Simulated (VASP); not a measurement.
Geometry relaxation of SiC (part 3 of 3)

Continued. System: SiC (4 atoms in the cell). Method: Kohn-Sham DFT of a periodic cell, PBE, VASP PAW PBE potentials, recommended, no spin polarisation (VASP 6.6.1); cutoff 250 eV, 12×12×6 k-mesh, Gaussian smearing of 0.02 eV. The structure derives from an entry of the Crystallography Open Database.

Geometry of the input (Å; fractional positions):
```
3.0760  0.0000  0.0000
-1.5380  2.6639  0.0000
0.0000  0.0000  5.0480
Si 0.3333  0.6667  0.0000
Si 0.6667  0.3333  0.5000
C  0.3333  0.6667  0.3850
C  0.6667  0.3333  0.8850
```

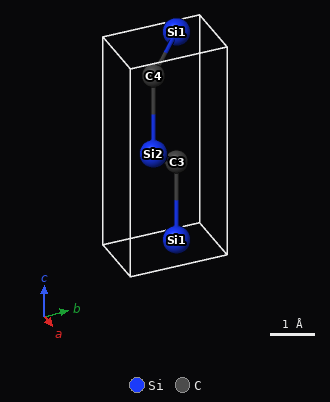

Fig. 1: The geometry at step 6, counting from 0 (ball-and-stick view of the cell of the calculation, seen slightly off an axis; atoms are numbered from 1 in the order of the input).

**Parts of OUTCAR, continued**
```
 -----------------------------------------------------------------------------------
     -0.00000      1.74724      0.02322         0.000000      0.000000     -0.000635
      1.51316      0.87362      2.50582         0.000000     -0.000000     -0.000635
     -0.00000      1.74724      1.88838        -0.000000     -0.000000      0.000635
      1.51316      0.87362      4.37098         0.000000      0.000000      0.000635
 -----------------------------------------------------------------------------------
    total drift:                               -0.000004      0.000002      0.000265

  FREE ENERGIE OF THE ION-ELECTRON SYSTEM (eV)
  ---------------------------------------------------
  free  energy   TOTEN  =       -30.1757216757 eV

  energy  without entropy=      -30.1757216757  energy(sigma->0) =      -30.17572168

--------------------------------------- Ionic step       11  -------------------------------------------

 number of electron      16.0000002 magnetization

------------------------ aborting loop because EDIFF is reached ----------------------------------------

  FORCE on cell =-STRESS in cart. coord.  units (eV):
  Direction    XX          YY          ZZ          XY          YZ          ZX
  --------------------------------------------------------------------------------------
  -------------------------------------------------------------------------------------
  Total       -0.0008250     -0.0008250      0.0082396      0.0000000      0.0000000      0.0000000
  in kB       -0.0335561     -0.0335561      0.3351291      0.0000000      0.0000000      0.0000000
  external PRESSURE =       0.0893389 kB  Pullay stress =       0.0000000 kB

 VOLUME and BASIS-vectors are now :
 -----------------------------------------------------------------------------
  energy-cutoff  :      250.00
  volume of cell :       39.39
      direct lattice vectors                 reciprocal lattice vectors
     3.026572248  0.000000000 -0.000000000     0.330406783  0.190760445 -0.000000000
    -1.513286124  2.621088451  0.000000000    -0.000000000  0.381520891 -0.000000000
    -0.000000000  0.000000000  4.965611693     0.000000000  0.000000000  0.201385058

 POSITION                                       TOTAL-FORCE (eV/Angst)
 -----------------------------------------------------------------------------------
     -0.00000      1.74739      0.02321         0.000000      0.000000     -0.000035
      1.51329      0.87370      2.50602        -0.000000     -0.000000     -0.000035
     -0.00000      1.74739      1.88855         0.000000      0.000000      0.000035
      1.51329      0.87370      4.37136        -0.000000      0.000000      0.000035
 -----------------------------------------------------------------------------------
    total drift:                               -0.000004      0.000002      0.000278

  FREE ENERGIE OF THE ION-ELECTRON SYSTEM (eV)
  ---------------------------------------------------
  free  energy   TOTEN  =       -30.1757240983 eV

  energy  without entropy=      -30.1757240983  energy(sigma->0) =      -30.17572410

--------------------------------------- Ionic step       12  -------------------------------------------

 number of electron      16.0000002 magnetization

 Free energy of the ion-electron system (eV)
  ---------------------------------------------------
  ext. energy  EPLUGINS =         0.00000000
  ---------------------------------------------------
  free energy    TOTEN  =       -30.17572414 eV

  energy without entropy =      -30.17572414  energy(sigma->0) =      -30.17572414

 E-fermi :   9.0636     XC(G=0): -11.5682

 val. band max:        8.9094489558   @ k =   0.0000   0.0000   0.0000
 cond. band min:      11.0522134884   @ k =   0.3333   0.3333   0.0000
 fundamental gap:      2.1427645326
 Fermi energy:         9.0636242814

 k-point     1 :       0.0000    0.0000    0.0000
  band No.  band energies     occupation
      1      -7.1921      2.00000
      2      -3.4686      2.00000
      3      -0.1758      2.00000
      4       7.5186      2.00000
      5       7.5186      2.00000
      6       8.7482      2.00000
      7       8.9094      2.00000
      8       8.9094      2.00000
      9      14.0086      0.00000
     10      15.4730      0.00000
     11      15.8112      0.00000
     12      15.8112      0.00000

 k-point     2 :       0.0833   -0.0000    0.0000
  band No.  band energies     occupation
      1      -7.0668      2.00000
      2      -3.3633      2.00000
      3      -0.0507      2.00000
      4       6.8221      2.00000
      5       7.2950      2.00000
      6       8.4232      2.00000
      7       8.6811      2.00000
      8       8.8382      2.00000
      9      14.4097      0.00000
     10      15.3600      0.00000
     11      15.9464      0.00000
     12      16.0768      0.00000

 k-point     3 :       0.1667   -0.0000    0.0000
  band No.  band energies     occupation
      1      -6.6947      2.00000
      2      -3.0546      2.00000
      3       0.2945      2.00000
      4       5.2772      2.00000
      5       6.8062      2.00000
      6       7.2770      2.00000
      7       8.3908      2.00000
      8       8.6198      2.00000
      9      13.9596      0.00000
     10      15.9926      0.00000
     11      16.2506      0.00000
     12      16.6170      0.00000

 k-point     4 :       0.2500    0.0000    0.0000
  band No.  band energies     occupation
      1      -6.0887      2.00000
      2      -2.5834      2.00000
      3       0.8259      2.00000
      4       3.5654      2.00000
      5       5.8391      2.00000
      6       6.2604      2.00000
      7       7.8351      2.00000
      8       8.2853      2.00000
      9      13.0703      0.00000
     10      14.8280      0.00000
     11      16.5811      0.00000
     12      16.8106      0.00000

 k-point     5 :       0.3333    0.0000    0.0000
  band No.  band energies     occupation
      1      -5.2753      2.00000
      2      -2.0766      2.00000
      3       1.2562      2.00000
      4       2.3536      2.00000
      5       4.3867      2.00000
      6       5.8091      2.00000
      7       6.9716      2.00000
      8       7.9755      2.00000
      9      12.3416      0.00000
     10      13.8527      0.00000
     11      16.4617      0.00000
     12      16.5515      0.00000

 [... the levels of 18 k-points are left out ...]

 k-point    24 :       0.3333    0.0000    0.1667
  band No.  band energies     occupation
      1      -5.1424      2.00000
      2      -2.4870      2.00000
      3       1.3408      2.00000
      4       2.9881      2.00000
      5       3.9527      2.00000
      6       5.9164      2.00000
      7       7.2248      2.00000
      8       7.7672      2.00000
      9      12.3627      0.00000
     10      13.4447      0.00000
     11      16.0188      0.00000
     12      16.9703      0.00000

 [... further k-points ...]

------------------------ aborting loop because EDIFF is reached ----------------------------------------

  FORCE on cell =-STRESS in cart. coord.  units (eV):
  Direction    XX          YY          ZZ          XY          YZ          ZX
  --------------------------------------------------------------------------------------
  -------------------------------------------------------------------------------------
  Total       -0.0026264     -0.0026264      0.0063619      0.0000000      0.0000000      0.0000000
  in kB       -0.1068215     -0.1068215      0.2587474      0.0000000      0.0000000      0.0000000
  external PRESSURE =       0.0150348 kB  Pullay stress =       0.0000000 kB

 VOLUME and BASIS-vectors are now :
 -----------------------------------------------------------------------------
  energy-cutoff  :      250.00
  volume of cell :       39.39
      direct lattice vectors                 reciprocal lattice vectors
     3.026603388  0.000000000 -0.000000000     0.330403384  0.190758483 -0.000000000
    -1.513301694  2.621115419  0.000000000    -0.000000000  0.381516965 -0.000000000
    -0.000000000  0.000000000  4.965662099     0.000000000  0.000000000  0.201383014

 POSITION                                       TOTAL-FORCE (eV/Angst)
 -----------------------------------------------------------------------------------
     -0.00000      1.74741      0.02321         0.000000      0.000000      0.000039
      1.51330      0.87371      2.50604        -0.000000     -0.000000      0.000039
     -0.00000      1.74741      1.88857        -0.000000      0.000000     -0.000039
      1.51330      0.87371      4.37140         0.000000     -0.000000     -0.000039
 -----------------------------------------------------------------------------------
    total drift:                               -0.000004      0.000002      0.000273

  FREE ENERGIE OF THE ION-ELECTRON SYSTEM (eV)
  ---------------------------------------------------
  free  energy   TOTEN  =       -30.1757241379 eV

  energy  without entropy=      -30.1757241379  energy(sigma->0) =      -30.17572414

 reached required accuracy - stopping structural energy minimisation
```

**CONTCAR**
```
SiC
   1.00000000000000
     3.0266033877759346    0.0000000000000000   -0.0000000000000000
    -1.5133016938879673    2.6211154190512258    0.0000000000000000
    -0.0000000000000000    0.0000000000000000    4.9656620991212614
  Si              C
     2     2
Direct
     0.3333333300000021    0.6666666699999979    0.0046736675640046
     0.6666666699999979    0.3333333300000021    0.5046736675640047
     0.3333333300000021    0.6666666699999979    0.3803263324359935
     0.6666666699999979    0.3333333300000021    0.8803263324359933

  0.00000000E+00  0.00000000E+00  0.00000000E+00
  0.00000000E+00  0.00000000E+00  0.00000000E+00
  0.00000000E+00  0.00000000E+00  0.00000000E+00
  0.00000000E+00  0.00000000E+00  0.00000000E+00
```

**Trajectory as extended XYZ (Å, eV, eV/Å), 12 frames, from step=0 to step=11**
```
4
Lattice="3.0760 0.0000 0.0000 -1.5380 2.6639 0.0000 0.0000 0.0000 5.0480" Properties=species:S:1:pos:R:3:forces:R:3 step=0 energy=-30.05577
Si    0.0000    1.7759    0.0000    0.0000   0.0000   0.7840
Si    1.5380    0.8880    2.5240    0.0000   0.0000   0.7840
C     0.0000    1.7759    1.9435    0.0000   0.0000  -0.7840
C     1.5380    0.8880    4.4675    0.0000   0.0000  -0.7840
4
Lattice="2.9729 0.0000 0.0000 -1.4865 2.5746 0.0000 0.0000 0.0000 4.7967" Properties=species:S:1:pos:R:3:forces:R:3 step=1 energy=-29.94071
Si    0.0000    1.7164    0.0359    0.0000   0.0000  -1.0750
Si    1.4865    0.8582    2.4343    0.0000   0.0000  -1.0750
C     0.0000    1.7164    1.8108    0.0000   0.0000   1.0750
C     1.4865    0.8582    4.2091    0.0000   0.0000   1.0750
4
Lattice="3.0315 0.0000 0.0000 -1.5157 2.6254 0.0000 0.0000 0.0000 4.9395" Properties=species:S:1:pos:R:3:forces:R:3 step=2 energy=-30.17049
Si    0.0000    1.7502    0.0149    0.0000   0.0000   0.2373
Si    1.5157    0.8751    2.4846    0.0000   0.0000   0.2373
C     0.0000    1.7502    1.8868    0.0000   0.0000  -0.2373
C     1.5157    0.8751    4.3566    0.0000   0.0000  -0.2373
4
Lattice="3.0305 0.0000 0.0000 -1.5153 2.6245 0.0000 0.0000 0.0000 4.9371" Properties=species:S:1:pos:R:3:forces:R:3 step=3 energy=-30.17057
Si    0.0000    1.7497    0.0152    0.0000   0.0000   0.2210
Si    1.5153    0.8748    2.4838    0.0000   0.0000   0.2210
C     0.0000    1.7497    1.8855    0.0000   0.0000  -0.2210
C     1.5153    0.8748    4.3541    0.0000   0.0000  -0.2210
4
Lattice="3.0297 0.0000 0.0000 -1.5149 2.6238 0.0000 -0.0000 0.0000 4.9628" Properties=species:S:1:pos:R:3:forces:R:3 step=4 energy=-30.17478
Si    0.0000    1.7492    0.0256    0.0000   0.0000  -0.1237
Si    1.5149    0.8746    2.5070    0.0000   0.0000  -0.1237
C     0.0000    1.7492    1.8851    0.0000   0.0000   0.1237
C     1.5149    0.8746    4.3665    0.0000   0.0000   0.1237
4
Lattice="3.0299 0.0000 0.0000 -1.5150 2.6240 0.0000 -0.0000 0.0000 4.9568" Properties=species:S:1:pos:R:3:forces:R:3 step=5 energy=-30.17522
Si    0.0000    1.7493    0.0232    0.0000   0.0000  -0.0417
Si    1.5150    0.8747    2.5016    0.0000   0.0000  -0.0417
C     0.0000    1.7493    1.8852    0.0000   0.0000   0.0417
C     1.5150    0.8747    4.3636    0.0000   0.0000   0.0417
4
Lattice="3.0236 0.0000 0.0000 -1.5118 2.6185 0.0000 -0.0000 0.0000 4.9764" Properties=species:S:1:pos:R:3:forces:R:3 step=6 energy=-30.17517
Si    0.0000    1.7457    0.0232    0.0000   0.0000   0.0460
Si    1.5118    0.8728    2.5114    0.0000   0.0000   0.0460
C     0.0000    1.7457    1.8927    0.0000   0.0000  -0.0460
C     1.5118    0.8728    4.3809    0.0000   0.0000  -0.0460
4
Lattice="3.0269 0.0000 0.0000 -1.5134 2.6213 0.0000 -0.0000 0.0000 4.9664" Properties=species:S:1:pos:R:3:forces:R:3 step=7 energy=-30.17572
Si    0.0000    1.7476    0.0232    0.0000   0.0000   0.0017
Si    1.5134    0.8738    2.5064    0.0000   0.0000   0.0017
C     0.0000    1.7476    1.8889    0.0000   0.0000  -0.0017
C     1.5134    0.8738    4.3720    0.0000   0.0000  -0.0017
4
Lattice="3.0269 0.0000 0.0000 -1.5135 2.6214 0.0000 -0.0000 0.0000 4.9662" Properties=species:S:1:pos:R:3:forces:R:3 step=8 energy=-30.17572
Si    0.0000    1.7476    0.0232    0.0000   0.0000   0.0010
Si    1.5135    0.8738    2.5063    0.0000   0.0000   0.0010
C     0.0000    1.7476    1.8888    0.0000   0.0000  -0.0010
C     1.5135    0.8738    4.3719    0.0000   0.0000  -0.0010
4
Lattice="3.0263 0.0000 -0.0000 -1.5132 2.6209 0.0000 -0.0000 0.0000 4.9652" Properties=species:S:1:pos:R:3:forces:R:3 step=9 energy=-30.17572
Si    0.0000    1.7472    0.0232    0.0000   0.0000  -0.0006
Si    1.5132    0.8736    2.5058    0.0000   0.0000  -0.0006
C     0.0000    1.7472    1.8884    0.0000   0.0000   0.0006
C     1.5132    0.8736    4.3710    0.0000   0.0000   0.0006
4
Lattice="3.0266 0.0000 -0.0000 -1.5133 2.6211 0.0000 -0.0000 0.0000 4.9656" Properties=species:S:1:pos:R:3:forces:R:3 step=10 energy=-30.17572
Si    0.0000    1.7474    0.0232    0.0000   0.0000   0.0000
Si    1.5133    0.8737    2.5060    0.0000   0.0000   0.0000
C     0.0000    1.7474    1.8886    0.0000   0.0000   0.0000
C     1.5133    0.8737    4.3714    0.0000   0.0000   0.0000
4
Lattice="3.0266 0.0000 -0.0000 -1.5133 2.6211 0.0000 -0.0000 0.0000 4.9657" Properties=species:S:1:pos:R:3:forces:R:3 step=11 energy=-30.17572
Si    0.0000    1.7474    0.0232    0.0000   0.0000   0.0000
Si    1.5133    0.8737    2.5060    0.0000   0.0000   0.0000
C     0.0000    1.7474    1.8886    0.0000   0.0000   0.0000
C     1.5133    0.8737    4.3714    0.0000   0.0000   0.0000
```

**Summary**

| quantity | value |
| --- | --- |
| outcome | converged |
| space group (tolerance 0.01 Å) | P6₃mc (186) |
| electrons treated | 16 |
| free energy | −30.1757 eV |
| Fermi energy | 9.064 eV |
| gap on the k-point mesh | 2.14 eV |
| pressure | 0.00 GPa |
| final volume | 39.39 Å³ |
| largest force (length of the vector) at the end | under 0.001 eV/Å |
| final cell | a = 3.027 Å, b = 3.027 Å, c = 4.966 Å, α = 90.00°, β = 90.00°, γ = 120.00° |
| wall time | 80 s |
| peak memory | 0.08 GiB |

Hardware: one MPI rank of AMD EPYC 7R43 (Zen 3). The host was shared with other jobs.

Checking the settings:

There is a fault in the input of the VASP run above. ENCUT = 250 eV lies below the default cutoff (ENMAX) of the C potential. An incomplete basis shows most in the stress, where it acts as a false pressure (Pulay stress), and so also in a relaxed cell. The usual choice for stresses is about 1.3 times the largest ENMAX.

So the calculation was run again with this line in the INCAR, and nothing else changed:

```
ENCUT = 520
```

|  | first run | second run |
| --- | --- | --- |
| relaxed volume per atom (Å³) | 9.85 | 10.50 |
| relaxed length of the first cell vector (Å) | 3.027 | 3.092 |
| relaxed length of the third cell vector (Å) | 4.966 | 5.074 |
| gap on the k mesh (eV) | 2.14 | 2.30 |

With the change the relaxed volume per atom grows by 0.65 Å³ (6.6 %) and the gap rises by 0.16 eV. As far as this setting goes, the second run's values are the better ones. The other settings and the input cell are as before, and weren't tested.

Both runs used VASP 6.6.1, the later one in a build with local bug fixes that don't change this comparison. The second took 120 s on one core of an Intel Xeon Platinum 8375C, on a shared host.

The run was launched with:

```sh
cat potpaw_PBE.64/Si/POTCAR potpaw_PBE.64/C/POTCAR > POTCAR
mpirun -np 1 vasp_std > vasp.out
```
